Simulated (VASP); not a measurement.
Run report: Ga4As3N, band-structure run (part 2 of 2)

Ga4As3N (Cm, 8 atoms in the cell); Kohn-Sham DFT of a periodic cell, LDA, VASP PAW LDA potentials, recommended, no spin polarisation (VASP 6.6.1); cutoff 300 eV, 4×4×2 k-mesh, Gaussian smearing of 0.02 eV. 

Geometry of the input (Å; fractional positions):
```
0.0000  -2.6700  -2.6700
2.6113  5.3106  -2.6407
5.2101  -2.6465  2.6465
Ga 0.7814  0.5628  0.2582
Ga 0.4847  0.9695  0.4520
Ga 0.2416  0.4832  0.7497
Ga 0.9929  0.9857  0.0421
N  0.9395  0.8790  0.3116
As 0.6817  0.3633  0.5417
As 0.4374  0.8748  0.8118
As 0.1908  0.3816  0.0828
```

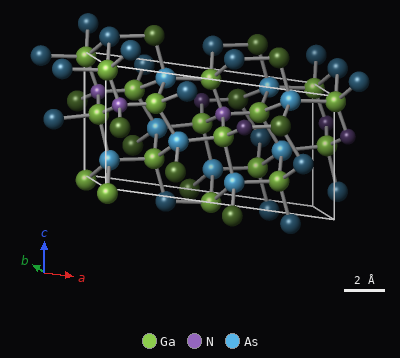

Fig. 1: The structure (ball-and-stick view of the cell 2 times as large as that of the calculation, set on its symmetry axes, seen slightly off an axis; neighbours outside the cell are drawn fainter).

### Parts of OUTCAR, continued
```
 E-fermi :   5.0030     XC(G=0): -10.6208

 val. band max:        4.9402399627   @ k =   0.0000   0.2500   0.0000
 cond. band min:       5.0636356551   @ k =   0.0000   0.0000   0.0000
 fundamental gap:      0.1233956923
 Fermi energy:         5.0030108402

 k-point     1 :       0.0000    0.0000    0.0000
  band No.  band energies     occupation
      1     -11.4063      2.00000
      2     -10.4109      2.00000
      3     -10.3196      2.00000
      4     -10.2977      2.00000
      5     -10.2670      2.00000
      6     -10.2314      2.00000
      7     -10.2296      2.00000
      8     -10.1618      2.00000
      9     -10.1381      2.00000
     10     -10.1227      2.00000
     11     -10.0834      2.00000
     12     -10.0700      2.00000
     13     -10.0548      2.00000
     14     -10.0259      2.00000
     15     -10.0126      2.00000
     16      -9.9843      2.00000
     17      -9.9837      2.00000
     18      -9.9540      2.00000
     19      -9.9103      2.00000
     20      -9.8878      2.00000
     21      -9.3347      2.00000
     22      -7.6011      2.00000
     23      -6.1759      2.00000
     24      -5.9412      2.00000
     25      -2.6190      2.00000
     26      -1.9045      2.00000
     27      -1.5407      2.00000
     28       0.9783      2.00000
     29       1.0271      2.00000
     30       1.2151      2.00000
     31       2.9043      2.00000
     32       3.0778      2.00000
     33       3.9218      2.00000
     34       4.0450      2.00000
     35       4.4334      2.00000
     36       5.0636      0.00002
     37       5.1174      0.00000
     38       7.0652      0.00000
     39       7.2044      0.00000
     40       7.6095      0.00000
     41       9.2468      0.00000
     42       9.4829      0.00000
     43       9.6313      0.00000

 k-point     2 :       0.2500    0.0000   -0.0000
  band No.  band energies     occupation
      1     -11.3539      2.00000
      2     -10.4037      2.00000
      3     -10.3252      2.00000
      4     -10.2846      2.00000
      5     -10.2594      2.00000
      6     -10.2356      2.00000
      7     -10.2192      2.00000
      8     -10.1777      2.00000
      9     -10.1344      2.00000
     10     -10.1145      2.00000
     11     -10.0919      2.00000
     12     -10.0817      2.00000
     13     -10.0634      2.00000
     14     -10.0164      2.00000
     15     -10.0016      2.00000
     16      -9.9895      2.00000
     17      -9.9751      2.00000
     18      -9.9678      2.00000
     19      -9.9058      2.00000
     20      -9.8972      2.00000
     21      -9.0327      2.00000
     22      -7.2566      2.00000
     23      -5.8990      2.00000
     24      -5.6524      2.00000
     25      -2.1798      2.00000
     26      -1.9651      2.00000
     27      -1.7477      2.00000
     28      -0.1077      2.00000
     29       0.6353      2.00000
     30       1.1210      2.00000
     31       1.6759      2.00000
     32       1.8595      2.00000
     33       2.3091      2.00000
     34       2.8089      2.00000
     35       3.5358      2.00000
     36       4.1482      2.00000
     37       6.3159      0.00000
     38       7.6870      0.00000
     39       8.3500      0.00000
     40       8.6764      0.00000
     41       9.0016      0.00000
     42       9.4505      0.00000
     43       9.8350      0.00000

 k-point     3 :       0.5000    0.0000   -0.0000
  band No.  band energies     occupation
      1     -11.3106      2.00000
      2     -10.3995      2.00000
      3     -10.3202      2.00000
      4     -10.2673      2.00000
      5     -10.2633      2.00000
      6     -10.2373      2.00000
      7     -10.2203      2.00000
      8     -10.1936      2.00000
      9     -10.1312      2.00000
     10     -10.1181      2.00000
     11     -10.0974      2.00000
     12     -10.0790      2.00000
     13     -10.0565      2.00000
     14     -10.0178      2.00000
     15     -10.0010      2.00000
     16      -9.9842      2.00000
     17      -9.9776      2.00000
     18      -9.9603      2.00000
     19      -9.9065      2.00000
     20      -9.8976      2.00000
     21      -8.6745      2.00000
     22      -6.4474      2.00000
     23      -5.9780      2.00000
     24      -5.4825      2.00000
     25      -2.2931      2.00000
     26      -1.9231      2.00000
     27      -1.5148      2.00000
     28      -1.2089      2.00000
     29       0.3638      2.00000
     30       0.4742      2.00000
     31       1.3499      2.00000
     32       1.4718      2.00000
     33       1.6668      2.00000
     34       1.9920      2.00000
     35       2.5978      2.00000
     36       3.2737      2.00000
     37       7.5947      0.00000
     38       7.7134      0.00000
     39       8.1346      0.00000
     40       8.4136      0.00000
     41       8.4990      0.00000
     42       9.1478      0.00000
     43      10.1107      0.00000

 k-point     4 :       0.0000    0.2500    0.0000
  band No.  band energies     occupation
      1     -11.4015      2.00000
      2     -10.4108      2.00000
      3     -10.3196      2.00000
      4     -10.2985      2.00000
      5     -10.2657      2.00000
      6     -10.2431      2.00000
      7     -10.2301      2.00000
      8     -10.1534      2.00000
      9     -10.1377      2.00000
     10     -10.1181      2.00000
     11     -10.0818      2.00000
     12     -10.0693      2.00000
     13     -10.0577      2.00000
     14     -10.0256      2.00000
     15     -10.0153      2.00000
     16      -9.9834      2.00000
     17      -9.9810      2.00000
     18      -9.9548      2.00000
     19      -9.9105      2.00000
     20      -9.8877      2.00000
     21      -9.2401      2.00000
     22      -7.7107      2.00000
     23      -6.4894      2.00000
     24      -5.8018      2.00000
     25      -2.3267      2.00000
     26      -1.8755      2.00000
     27      -1.6264      2.00000
     28       0.9427      2.00000
     29       1.0570      2.00000
     30       2.2675      2.00000
     31       2.5055      2.00000
     32       2.9866      2.00000
     33       3.1810      2.00000
     34       4.1329      2.00000
     35       4.8876      2.00000
     36       4.9402      1.99999
     37       5.1654      0.00000
     38       6.7905      0.00000
     39       7.2706      0.00000
     40       7.5728      0.00000
     41       7.8269      0.00000
     42       8.8728      0.00000
     43       9.7394      0.00000

 k-point     5 :       0.2500    0.2500   -0.0000
  band No.  band energies     occupation
      1     -11.3498      2.00000
      2     -10.4046      2.00000
      3     -10.3277      2.00000
      4     -10.2861      2.00000
      5     -10.2521      2.00000
      6     -10.2395      2.00000
      7     -10.2126      2.00000
      8     -10.1883      2.00000
      9     -10.1297      2.00000
     10     -10.1168      2.00000
     11     -10.0864      2.00000
     12     -10.0814      2.00000
     13     -10.0590      2.00000
     14     -10.0197      2.00000
     15     -10.0052      2.00000
     16      -9.9866      2.00000
     17      -9.9774      2.00000
     18      -9.9644      2.00000
     19      -9.9056      2.00000
     20      -9.8974      2.00000
     21      -8.9410      2.00000
     22      -7.3002      2.00000
     23      -6.2648      2.00000
     24      -5.6054      2.00000
     25      -2.1887      2.00000
     26      -1.9677      2.00000
     27      -1.0777      2.00000
     28      -0.0624      2.00000
     29       0.6544      2.00000
     30       1.0817      2.00000
     31       1.4881      2.00000
     32       2.0489      2.00000
     33       2.5612      2.00000
     34       2.9291      2.00000
     35       3.1778      2.00000
     36       3.8713      2.00000
     37       6.4335      0.00000
     38       7.2840      0.00000
     39       7.9508      0.00000
     40       8.2603      0.00000
     41       8.8814      0.00000
     42       9.3250      0.00000
     43       9.8112      0.00000

 [... the levels of 8 k-points are left out ...]

 k-point    14 :       0.0000    0.5000    0.5000
  band No.  band energies     occupation
      1     -11.3910      2.00000
      2     -10.4030      2.00000
      3     -10.3163      2.00000
      4     -10.2981      2.00000
      5     -10.2770      2.00000
      6     -10.2362      2.00000
      7     -10.2265      2.00000
      8     -10.1546      2.00000
      9     -10.1417      2.00000
     10     -10.1122      2.00000
     11     -10.0701      2.00000
     12     -10.0695      2.00000
     13     -10.0561      2.00000
     14     -10.0433      2.00000
     15     -10.0265      2.00000
     16      -9.9778      2.00000
     17      -9.9706      2.00000
     18      -9.9625      2.00000
     19      -9.9136      2.00000
     20      -9.8884      2.00000
     21      -9.0445      2.00000
     22      -7.4163      2.00000
     23      -6.9149      2.00000
     24      -6.7411      2.00000
     25      -1.3243      2.00000
     26      -0.6922      2.00000
     27      -0.3990      2.00000
     28       0.1108      2.00000
     29       1.0017      2.00000
     30       1.6637      2.00000
     31       2.2353      2.00000
     32       2.6991      2.00000
     33       2.7297      2.00000
     34       3.1591      2.00000
     35       3.8281      2.00000
     36       4.6870      2.00000
     37       5.9309      0.00000
     38       7.4198      0.00000
     39       7.4802      0.00000
     40       7.5931      0.00000
     41       8.2513      0.00000
     42       8.6456      0.00000
     43       9.3943      0.00000

------------------------ aborting loop because EDIFF is reached ----------------------------------------

  FORCE on cell =-STRESS in cart. coord.  units (eV):
  Direction    XX          YY          ZZ          XY          YZ          ZX
  --------------------------------------------------------------------------------------
  -------------------------------------------------------------------------------------
  Total       -0.9094082     -0.6730901     -0.6730901      0.0008343      0.0377670     -0.0008342
  in kB       -9.8772984     -7.3105917     -7.3105917      0.0090613      0.4101962     -0.0090606
  external PRESSURE =      -8.1661606 kB  Pullay stress =       0.0000000 kB

 VOLUME and BASIS-vectors are now :
 -----------------------------------------------------------------------------
  energy-cutoff  :      300.00
  volume of cell :      147.51
      direct lattice vectors                 reciprocal lattice vectors
     0.000000000 -2.669984618 -2.669984618     0.047901526 -0.140115564 -0.234418429
     2.611301095  5.310637075 -2.640652457     0.095803052  0.094302865 -0.094302865
     5.210116194 -2.646499818  2.646499818     0.143917978 -0.047264431  0.047264431

 POSITION                                       TOTAL-FORCE (eV/Angst)
 -----------------------------------------------------------------------------------
      2.81519      0.21913     -2.88911        -0.006235      0.002189     -0.002189
      4.88647      2.65806     -2.65806         0.010275      0.001991     -0.001991
      5.16806     -0.06292      0.06292         0.002535     -0.001523      0.001523
      2.79344      2.47257     -5.14256        -0.009253     -0.001713      0.001713
      3.91914      1.33501     -4.00499        -0.000996      0.000741     -0.000741
      3.77130     -1.32417     -1.34581         0.006983      0.000773     -0.000773
      6.51383      1.32931     -1.32931        -0.003130      0.001632     -0.001632
      1.42760      1.29797     -1.29797        -0.000178     -0.004090      0.004090
 -----------------------------------------------------------------------------------
    total drift:                               -0.001859     -0.000147      0.000049

  FREE ENERGIE OF THE ION-ELECTRON SYSTEM (eV)
  ---------------------------------------------------
  free  energy   TOTEN  =       -41.3176851587 eV

  energy  without entropy=      -41.3176850854  energy(sigma->0) =      -41.31768512
```

### CONTCAR
```
Ga4As3N
   1.00000000000000
     0.0000000000000000   -2.6699846179000000   -2.6699846179000000
     2.6113010952000000    5.3106370751999998   -2.6406524572999999
     5.2101161943000003   -2.6464998181000001    2.6464998181000001
  Ga              N               As
     4     1     3
Direct
     0.7814102819040798    0.5628205638081596    0.2582476702527003
     0.4847317299002611    0.9694634598005223    0.4519881374993915
     0.2416245191724968    0.4832490383449937    0.7497243403511646
     0.9928743872810131    0.9857487745620332    0.0421008956933875
     0.9395215648424866    0.8790431296849803    0.3116428619673357
     0.6816712812232453    0.3633425624464905    0.5417343765349827
     0.4373797522986607    0.8747595045973213    0.8117993063574218
     0.1907864833777566    0.3815729667555061    0.0827624113436229

  0.00000000E+00  0.00000000E+00  0.00000000E+00
  0.00000000E+00  0.00000000E+00  0.00000000E+00
  0.00000000E+00  0.00000000E+00  0.00000000E+00
  0.00000000E+00  0.00000000E+00  0.00000000E+00
  0.00000000E+00  0.00000000E+00  0.00000000E+00
  0.00000000E+00  0.00000000E+00  0.00000000E+00
  0.00000000E+00  0.00000000E+00  0.00000000E+00
  0.00000000E+00  0.00000000E+00  0.00000000E+00
```

The LDA band structure behind this (8 atoms in its input) took 1.7 min (wall time) on 2 MPI ranks of Intel Xeon Platinum 8488C (Sapphire Rapids). Launch command: `mpirun -np 2 vasp_std > vasp.out`. The host was shared, so the time is rough.

Follow-up:

There is a fault in the input of the VASP run above. ENCUT = 300 eV lies below the default cutoff (ENMAX) of the N potential. An incomplete basis shows most in the stress, where it acts as a false pressure (Pulay stress), and so also in a relaxed cell. The usual choice for stresses is about 1.3 times the largest ENMAX.

The run was repeated with this line in the INCAR, all else as before:

```
ENCUT = 520
```

|  | first run | second run |
| --- | --- | --- |
| pressure (GPa) | -0.82 | 2.25 |
| largest force on an atom (eV/Å) | 0.011 | 0.009 |

With the change the pressure rises by 3.07 GPa. As far as this setting goes, the second run's values are the better ones. The other settings and the input cell are as before, and weren't tested.

Both runs used VASP 6.6.1, the later one in a build with local bug fixes that don't change this comparison. The second took 284 s on one core of an Intel Xeon 6975P-C, on a shared host.
